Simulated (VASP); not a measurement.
## Run report: SbW2, efg calculation

The run: efg calculation of SbW2 (3 atoms in the cell). Method and program: Kohn-Sham DFT of a periodic cell, r2SCAN, VASP PAW PBE potentials, recommended, no spin polarisation (VASP 6.6.1).

The structure was built on a prototype by a generator; it need not be a known phase.

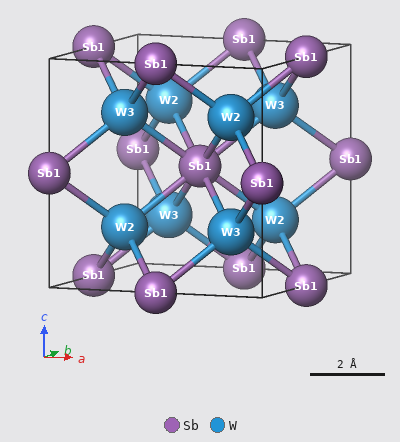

The structure as given in the input (ball-and-stick view of the cell 4 times as large as that of the calculation, set on its symmetry axes, seen slightly off an axis; atoms are numbered from 1 in the order of the input).

**INCAR**
```
  ALGO = Normal
  EDIFF = 1E-8
  ENCUT = 520
  ISIF = 2
  ISMEAR = -1
  LASPH = True
  LCHARG = False
  LEFG = True
  LMIXTAU = True
  LREAL = False
  LWAVE = False
  METAGGA = R2SCAN
  NELM = 100
  PREC = Accurate
  SIGMA = 0.02
```

**KPOINTS**
```
k-points
0
Gamma
  7 7 7
```

**POSCAR**
```
SbW2
1.0
    0.0000000000      3.1330100000      3.1330100000
    3.1330100000      0.0000000000      3.1330100000
    3.1330100000      3.1330100000      0.0000000000
Sb W
1 2
Direct
    0.5000000000      0.5000000000      0.5000000000
    0.2500000000      0.2500000000      0.2500000000
    0.7500000000      0.7500000000      0.7500000000
```

Launched with:
```bash
cat potpaw_PBE.64/Sb/POTCAR potpaw_PBE.64/W_sv/POTCAR > POTCAR
mpirun -np 1 vasp_std > vasp.out
```

**OSZICAR**
```
N       E                     dE             d eps       ncg     rms          rms(c)
DAV:   1     0.251037363575E+03    0.25104E+03   -0.19795E+04   880   0.173E+03
DAV:   2    -0.117444758815E+03   -0.36848E+03   -0.36014E+03   916   0.500E+02
DAV:   3    -0.132156495217E+03   -0.14712E+02   -0.14110E+02  1036   0.940E+01
DAV:   4    -0.132580314373E+03   -0.42382E+00   -0.41532E+00  1092   0.149E+01
DAV:   5    -0.132605235515E+03   -0.24921E-01   -0.23392E-01  1000   0.206E+00    0.225E+01
DAV:   6    -0.123735725282E+03    0.88695E+01   -0.56097E+00   820   0.251E+01    0.508E+00
DAV:   7    -0.123435291759E+03    0.30043E+00   -0.73756E-01   968   0.629E+00    0.261E+00
DAV:   8    -0.124060410465E+03   -0.62512E+00   -0.60571E-01   828   0.673E+00    0.706E-01
DAV:   9    -0.123668370725E+03    0.39204E+00   -0.42802E-01   804   0.572E+00    0.308E-01
DAV:  10    -0.123716999488E+03   -0.48629E-01   -0.13904E-01   808   0.268E+00    0.188E-01
DAV:  11    -0.123714308224E+03    0.26913E-02   -0.28996E-03   996   0.489E-01    0.212E-01
DAV:  12    -0.123731827918E+03   -0.17520E-01   -0.59212E-03   816   0.652E-01    0.704E-02
DAV:  13    -0.123736141713E+03   -0.43138E-02   -0.10326E-03   864   0.260E-01    0.554E-02
DAV:  14    -0.123736820922E+03   -0.67921E-03   -0.10865E-04   968   0.776E-02    0.808E-02
DAV:  15    -0.123738910506E+03   -0.20896E-02   -0.10826E-03   820   0.234E-01    0.320E-02
DAV:  16    -0.123739167343E+03   -0.25684E-03   -0.18797E-04   888   0.102E-01    0.145E-02
DAV:  17    -0.123739162711E+03    0.46323E-05   -0.53026E-06   968   0.169E-02    0.122E-02
DAV:  18    -0.123739167827E+03   -0.51165E-05   -0.23872E-06   848   0.131E-02    0.605E-03
DAV:  19    -0.123739175608E+03   -0.77809E-05   -0.98159E-06   816   0.214E-02    0.208E-03
DAV:  20    -0.123739175937E+03   -0.32829E-06   -0.20571E-07   796   0.323E-03    0.159E-03
DAV:  21    -0.123739175995E+03   -0.58262E-07   -0.31352E-08   712   0.170E-03    0.165E-03
DAV:  22    -0.123739176156E+03   -0.16091E-06   -0.11314E-07   668   0.214E-03    0.681E-04
DAV:  23    -0.123739176153E+03    0.25598E-08   -0.64314E-09   476   0.667E-04
   1 F= -.12373918E+03 E0= -.12373661E+03  d E =-.513356E-02
```

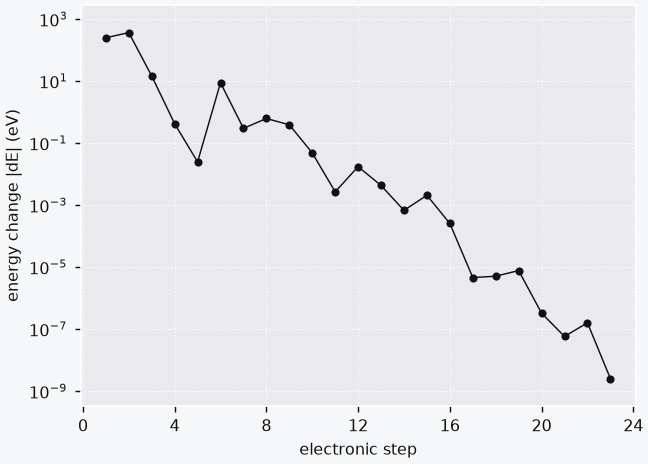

Convergence of the self-consistent field: energy change |dE| against the electronic step. It takes 23 electronic steps. The density is held fixed in the first few steps, and dE rises again when its update begins.

**Parts of OUTCAR**
```
EDIFF = 1E-8
   ENCUT = 520
   ISIF = 2
   ISMEAR = -1
   LASPH = True
   LREAL = False
   METAGGA = R2SCAN
   NELM = 100
   PREC = Accurate

 ion  position               nearest neighbor table
   1  0.500  0.500  0.500-   2 2.71   2 2.71   2 2.71   3 2.71   3 2.71   3 2.71   3 2.71   2 2.71

   2  0.250  0.250  0.250-   1 2.71   1 2.71   1 2.71   1 2.71   3 3.13   3 3.13   3 3.13   3 3.13
                             3 3.13   3 3.13
   3  0.750  0.750  0.750-   1 2.71   1 2.71   1 2.71   1 2.71   2 3.13   2 3.13   2 3.13   2 3.13
                             2 3.13   2 3.13

  LATTYP: Found a face centered cubic cell.
 ALAT       =     6.2660200000

  Lattice vectors:

 A1 = (   0.0000000000,   3.1330100000,   3.1330100000)
 A2 = (   3.1330100000,   0.0000000000,   3.1330100000)
 A3 = (   3.1330100000,   3.1330100000,   0.0000000000)

Analysis of symmetry for initial positions (statically):
=====================================================================
 Subroutine PRICEL returns:
 Original cell was already a primitive cell.

 Routine SETGRP: Setting up the symmetry group for a
 face centered cubic supercell.

 Subroutine GETGRP returns: Found 48 space group operations
 (whereof 48 operations were pure point group operations)
 out of a pool of 48 trial point group operations.

The static configuration has the point symmetry O_h .

Analysis of symmetry for dynamics (positions and initial velocities):
=====================================================================
 Subroutine PRICEL returns:
 Original cell was already a primitive cell.

 Routine SETGRP: Setting up the symmetry group for a
 face centered cubic supercell.

 Subroutine GETGRP returns: Found 48 space group operations
 (whereof 48 operations were pure point group operations)
 out of a pool of 48 trial point group operations.

The dynamic configuration has the point symmetry O_h .

 Subroutine INISYM returns: Found 48 space group operations
 (whereof 48 operations are pure point group operations),
 and found     1 'primitive' translations

----------------------------------------------------------------------------------------

                                     Primitive cell

  volume of cell :      61.5057

  direct lattice vectors                    reciprocal lattice vectors
     0.000000000  3.133010000  3.133010000    -0.159590937  0.159590937  0.159590937
     3.133010000  0.000000000  3.133010000     0.159590937 -0.159590937  0.159590937
     3.133010000  3.133010000  0.000000000     0.159590937  0.159590937 -0.159590937

  length of vectors
     4.430745233  4.430745233  4.430745233     0.276419610  0.276419610  0.276419610

  position of ions in fractional coordinates (direct lattice)
     0.500000000  0.500000000  0.500000000
     0.250000000  0.250000000  0.250000000
     0.750000000  0.750000000  0.750000000

  ion indices of the primitive-cell ions
   primitive index   ion index
                 1           1
                 2           2
                 3           3

----------------------------------------------------------------------------------------

 KPOINTS: k-points

Automatic generation of k-mesh.
 Grid dimensions read from file:
 generate k-points for:    7    7    7

 Generating k-lattice:

  Cartesian coordinates                     Fractional coordinates (reciprocal lattice)
    -0.022798705  0.022798705  0.022798705     0.142857143  0.000000000  0.000000000
     0.022798705 -0.022798705  0.022798705     0.000000000  0.142857143  0.000000000
     0.022798705  0.022798705 -0.022798705     0.000000000  0.000000000  0.142857143

  Length of vectors
     0.039488516  0.039488516  0.039488516

  Shift w.r.t. Gamma in fractional coordinates (k-lattice)
     0.000000000  0.000000000  0.000000000

 Subroutine IBZKPT returns following result:
 ===========================================

 Found     20 irreducible k-points:

 Following reciprocal coordinates:
            Coordinates               Weight
  0.000000  0.000000  0.000000      1.000000
  0.142857  0.000000  0.000000      8.000000
  0.285714  0.000000  0.000000      8.000000
  0.428571  0.000000  0.000000      8.000000
  0.142857  0.142857  0.000000      6.000000
  0.285714  0.142857  0.000000     24.000000
  0.428571  0.142857  0.000000     24.000000
 -0.428571  0.142857  0.000000     24.000000
 -0.285714  0.142857  0.000000     24.000000
 -0.142857  0.142857  0.000000     12.000000
  0.285714  0.285714  0.000000      6.000000
  0.428571  0.285714  0.000000     24.000000
 -0.428571  0.285714  0.000000     24.000000
 -0.285714  0.285714  0.000000     12.000000
  0.428571  0.428571  0.000000      6.000000
 -0.428571  0.428571  0.000000     12.000000
  0.428571  0.285714  0.142857     24.000000
 -0.428571  0.285714  0.142857     48.000000
 -0.428571  0.428571  0.142857     24.000000
 -0.285714  0.428571  0.142857     24.000000
   k-points           NKPTS =     20   k-points in BZ     NKDIM =     20   number of bands    NBANDS=     20
   number of dos      NEDOS =    301   number of ions     NIONS =      3
   total plane-waves  NPLWV =  46656
   dimension x,y,z NGX =    36 NGY =   36 NGZ =   36
   dimension x,y,z NGXF=    72 NGYF=   72 NGZF=   72
   ions per type =               1   2
   NGX,Y,Z   is equivalent  to a cutoff of  13.51, 13.51, 13.51 a.u.
   NGXF,Y,Z  is equivalent  to a cutoff of  27.02, 27.02, 27.02 a.u.
 SYSTEM =  unknown system
   PREC   = accura    normal or accurate (medium, high low for compatibility)
   ISTART =      0    job   : 0-new  1-cont  2-samecut
   ICHARG =      2    charge: 1-file 2-atom 10-const
   ISPIN  =      1    spin polarized calculation?
   LNONCOLLINEAR =      F non collinear calculations
   LSORBIT =      F    spin-orbit coupling
   LASPH  =      T    aspherical Exc in radial PAW
   ENCUT  =  520.0 eV  38.22 Ry    6.18 a.u.   8.24  8.24  8.24*2*pi/ulx,y,z
   NELM   =    100;   NELMIN=  2; NELMDL= -5     # of ELM steps
   EDIFF  = 0.1E-07   stopping-criterion for ELM
   LREAL  =      F    real-space projection
   EDIFFG = 0.1E-06   stopping-criterion for IOM
   NSW    =      0    number of steps for IOM
   IBRION =     -1    ionic relax: 0-MD 1-quasi-New 2-CG
   NFREE  =      0    steps in history (QN), initial steepest desc. (CG)
   ISIF   =      2    stress and relaxation
   ISYM   =      2    0-nonsym 1-usesym 2-fastsym
   POTIM  = 0.5000    time-step for ionic-motion
   TEBEG  =    0.0;   TEEND  =   0.0 temperature during run
   PSTRESS=    0.0 pullay stress
   NELECT =      33.0000    total number of electrons
   NUPDOWN=      -1.0000    fix difference up-down
   EMIN   =  10.00;   EMAX   =-10.00  energy-range for DOS
   EFERMI =   0.00;   METHOD = LEGACY
   ISMEAR =    -1;   SIGMA  =   0.02  broadening in eV -4-tet -1-fermi 0-gaus
   EFERMI_NEDOS =   21; number of points for ismear=-14 and -15
   IALGO  =     38    algorithm
   IMIX   =      4    mixing-type and parameters
     AMIX     =   0.40;   BMIX     =  1.00
     AMIX_MAG =   1.60;   BMIX_MAG =  1.00
  volume/ion in A,a.u.               =      20.50       138.35
  Fermi-wavevector in a.u.,A,eV,Ry     =   1.330274  2.513853 24.077255  1.769628
  Thomas-Fermi vector in A             =   2.459373
   LORBIT       =      0    0 simple, 1 ext, 2 COOP (PROOUT), +10 PAW based schemes
   METAGGA = R2SCAN    functional components
   LHFCALC =     F    Hartree Fock is set to
   AEXX    =    0.0000 exact exchange contribution
   IVDW    =     0    specifies the selected vdW correction
   LEPSILON=     F    determine dielectric tensor
   LRPA    =     F    only Hartree local field effects (RPA)
 non-spin polarized calculation
  energy-cutoff  :      520.00
  volume of cell :       61.51
 maximum number of plane-waves:      1673
 NGX is ok and might be reduce to    36
   NGX = 17   NGY = 17   NGZ = 17

 number of electron      33.0000001 magnetization

 Free energy of the ion-electron system (eV)
  ---------------------------------------------------
  ext. energy  EPLUGINS =         0.00000000
  ---------------------------------------------------
  free energy    TOTEN  =      -123.73917615 eV

  energy without entropy =     -123.73404259  energy(sigma->0) =     -123.73660937

 E-fermi :   9.3308     XC(G=0): -12.6071

 val. band max:        9.2982459166   @ k =  -0.4286   0.4286   0.1429
 cond. band min:       9.3337236294   @ k =  -0.4286   0.1429   0.0000
 fundamental gap:      0.0354777128
 Fermi energy:         9.3308308052

 k-point     1 :       0.0000    0.0000    0.0000
  band No.  band energies     occupation
      1     -66.7220      2.00000
      2     -66.6867      2.00000
      3     -30.3971      2.00000
      4     -30.3971      2.00000
      5     -30.3971      2.00000
      6     -30.1920      2.00000
      7     -30.1920      2.00000
      8     -30.1920      2.00000
      9      -3.5061      2.00000
     10       3.9738      2.00000
     11       3.9738      2.00000
     12       3.9738      2.00000
     13       5.9827      2.00000
     14       5.9827      2.00000
     15      10.4648      0.00000
     16      11.0564      0.00000
     17      11.0564      0.00000
     18      11.0564      0.00000
     19      12.8766      0.00000
     20      12.8766      0.00000

 k-point     2 :       0.1429    0.0000    0.0000
  band No.  band energies     occupation
      1     -66.7203      2.00000
      2     -66.6884      2.00000
      3     -30.3908      2.00000
      4     -30.3877      2.00000
      5     -30.3877      2.00000
      6     -30.2046      2.00000
      7     -30.2028      2.00000
      8     -30.2028      2.00000
      9      -3.2859      2.00000
     10       3.7364      2.00000
     11       4.1030      2.00000
     12       4.1030      2.00000
     13       6.1564      2.00000
     14       6.1564      2.00000
     15      10.3842      0.00000
     16      10.6821      0.00000
     17      10.6821      0.00000
     18      11.1414      0.00000
     19      11.6550      0.00000
     20      11.6550      0.00000

 k-point     3 :       0.2857    0.0000    0.0000
  band No.  band energies     occupation
      1     -66.7153      2.00000
      2     -66.6932      2.00000
      3     -30.3703      2.00000
      4     -30.3610      2.00000
      5     -30.3610      2.00000
      6     -30.2392      2.00000
      7     -30.2327      2.00000
      8     -30.2327      2.00000
      9      -2.7226      2.00000
     10       3.2494      2.00000
     11       4.4288      2.00000
     12       4.4288      2.00000
     13       6.6772      2.00000
     14       6.6772      2.00000
     15       9.1860      1.99857
     16       9.7773      0.00000
     17       9.7773      0.00000
     18      10.0653      0.00000
     19      10.2678      0.00000
     20      10.2678      0.00000

 k-point     4 :       0.4286    0.0000    0.0000
  band No.  band energies     occupation
      1     -66.7081      2.00000
      2     -66.7002      2.00000
      3     -30.3348      2.00000
      4     -30.3216      2.00000
      5     -30.3216      2.00000
      6     -30.2861      2.00000
      7     -30.2747      2.00000
      8     -30.2747      2.00000
      9      -2.1678      2.00000
     10       2.8321      2.00000
     11       4.7446      2.00000
     12       4.7446      2.00000
     13       7.4600      2.00000
     14       7.4600      2.00000
     15       8.4611      2.00000
     16       8.7278      2.00000
     17       8.9691      2.00000
     18       8.9691      2.00000
     19       9.1287      1.99992
     20       9.1287      1.99992

 k-point     5 :       0.1429    0.1429    0.0000
  band No.  band energies     occupation
      1     -66.7198      2.00000
      2     -66.6889      2.00000
      3     -30.4047      2.00000
      4     -30.4047      2.00000
      5     -30.3502      2.00000
      6     -30.2463      2.00000
      7     -30.1865      2.00000
      8     -30.1865      2.00000
      9      -3.2141      2.00000
     10       3.5019      2.00000
     11       4.2467      2.00000
     12       4.2467      2.00000
     13       6.0835      2.00000
     14       6.2860      2.00000
     15      10.1511      0.00000
     16      10.3256      0.00000
     17      10.3256      0.00000
     18      11.2090      0.00000
     19      11.3261      0.00000
     20      12.8481      0.00000

 [... the levels of 14 k-points are left out ...]

 k-point    20 :      -0.2857    0.4286    0.1429
  band No.  band energies     occupation
      1     -66.7048      2.00000
      2     -66.7033      2.00000
      3     -30.4597      2.00000
      4     -30.4371      2.00000
      5     -30.3337      2.00000
      6     -30.2698      2.00000
      7     -30.1692      2.00000
      8     -30.1528      2.00000
      9      -1.6502      2.00000
     10       3.0024      2.00000
     11       3.5511      2.00000
     12       5.4975      2.00000
     13       6.5711      2.00000
     14       7.1890      2.00000
     15       7.3091      2.00000
     16       8.8755      2.00000
     17       9.0922      1.99999
     18       9.7523      0.00000
     19       9.9215      0.00000
     20      10.3395      0.00000

------------------------ aborting loop because EDIFF is reached ----------------------------------------

  FORCE on cell =-STRESS in cart. coord.  units (eV):
  Direction    XX          YY          ZZ          XY          YZ          ZX
  --------------------------------------------------------------------------------------
  -------------------------------------------------------------------------------------
  Total       -1.0489327     -1.0489327     -1.0489327     -0.0000000     -0.0000000     -0.0000000
  in kB      -27.3239126    -27.3239126    -27.3239126     -0.0000000     -0.0000000     -0.0000000
  external PRESSURE =     -27.3239126 kB  Pullay stress =       0.0000000 kB

 VOLUME and BASIS-vectors are now :
 -----------------------------------------------------------------------------
  energy-cutoff  :      520.00
  volume of cell :       61.51
      direct lattice vectors                 reciprocal lattice vectors
     0.000000000  3.133010000  3.133010000    -0.159590937  0.159590937  0.159590937
     3.133010000  0.000000000  3.133010000     0.159590937 -0.159590937  0.159590937
     3.133010000  3.133010000  0.000000000     0.159590937  0.159590937 -0.159590937

 POSITION                                       TOTAL-FORCE (eV/Angst)
 -----------------------------------------------------------------------------------
      3.13301      3.13301      3.13301        -0.000000     -0.000000     -0.000000
      1.56651      1.56651      1.56651        -0.000000     -0.000000     -0.000000
      4.69951      4.69951      4.69951         0.000000      0.000000      0.000000
 -----------------------------------------------------------------------------------
    total drift:                                0.000000      0.000000      0.000000

  FREE ENERGIE OF THE ION-ELECTRON SYSTEM (eV)
  ---------------------------------------------------
  free  energy   TOTEN  =      -123.7391761532 eV

  energy  without entropy=     -123.7340425898  energy(sigma->0) =     -123.73660937

 Electric field gradients (V/A^2)
---------------------------------------------------------------------
 ion       V_xx      V_yy      V_zz      V_xy      V_xz      V_yz
---------------------------------------------------------------------
   1      -0.000     0.000    -0.000    -0.000    -0.000    -0.000
   2      -0.000    -0.000     0.000    -0.000    -0.000    -0.000
   3      -0.000    -0.000     0.000    -0.000    -0.000    -0.000
---------------------------------------------------------------------

 Electric field gradients after diagonalization (V/A^2)
 (convention: |V_zz| > |V_xx| > |V_yy|)
----------------------------------------------------------------------
 ion       V_xx      V_yy      V_zz     asymmetry (V_yy - V_xx)/ V_zz
----------------------------------------------------------------------
   1       0.000     0.000    -0.000       0.000
   2       0.000     0.000    -0.001       0.000
   3       0.000     0.000    -0.001       0.000
----------------------------------------------------------------------

           NMR quadrupolar parameters

 Cq : quadrupolar parameter    Cq=e*Q*V_zz/h
 eta: asymmetry parameters     (V_yy - V_xx)/ V_zz
 Q  : nuclear electric quadrupole moment in mb (millibarn)
----------------------------------------------------------------------
 ion       Cq(MHz)       eta       Q (mb)
----------------------------------------------------------------------
   1      -0.000       0.000       1.000
   2      -0.000       0.000       1.000
   3      -0.000       0.000       1.000
----------------------------------------------------------------------
```

**CONTCAR**
```
SbW2
   1.00000000000000
     0.0000000000000000    3.1330100000000001    3.1330100000000001
     3.1330100000000001    0.0000000000000000    3.1330100000000001
     3.1330100000000001    3.1330100000000001    0.0000000000000000
  Sb              W
     1     2
Direct
     0.5000000000000000    0.5000000000000000    0.5000000000000000
     0.2500000000000000    0.2500000000000000    0.2500000000000000
     0.7500000000000000    0.7500000000000000    0.7500000000000000

  0.00000000E+00  0.00000000E+00  0.00000000E+00
  0.00000000E+00  0.00000000E+00  0.00000000E+00
  0.00000000E+00  0.00000000E+00  0.00000000E+00
```

**Summary**

- outcome: converged
- space group (tolerance 0.01 Å): Fm-3m (225)
- electrons treated: 33
- free energy: −123.7392 eV
- Fermi energy of the self-consistent step: 9.331 eV
- gap on the k-point mesh: none (metallic)
- pressure: −2.73 GPa
- largest force (length of the vector): under 0.001 eV/Å
- hardware: 1 thread of Intel Xeon (Granite Rapids), 64 GiB of memory available, shared host
- wall time: 82 s
- peak memory: 0.21 GiB

**Notes**

Spin–orbit coupling is left out, which matters for W.

A closer look at the VASP input:

The output of the VASP run above holds a warning:

```
Your highest band is occupied at some k-points! Unless you are
performing a calculation for an insulator or semiconductor, without
unoccupied bands, you have included TOO FEW BANDS!! Please increase
the parameter NBANDS in file INCAR to ensure that the highest band
is unoccupied at all k-points. It is always recommended to include
a few unoccupied bands to accelerate the convergence of
molecular-dynamics runs (even for insulators or semiconductors),
since the presence of unoccupied bands improves wavefunction
prediction and helps to suppress 'band-crossings'.
```

With 20 bands the highest one wasn't always empty. A run without an empty band can't tell whether further states should be occupied, and if they should, its results are off.

So the calculation was run again with this line in the INCAR, and nothing else changed:

```
NBANDS = 28
```

The warning no longer appears.

|  | first run | second run |
| --- | --- | --- |
| energy per atom, σ → 0 (eV) | -41.2455 | -41.2455 |
| pressure (GPa) | -2.73 | -2.73 |

Here the values hardly move, which could only be known by checking.

Both runs used VASP 6.6.1, the later one in a build with local bug fixes. The second took 173 s on one core of an Intel Xeon 6975P-C, on a shared host.
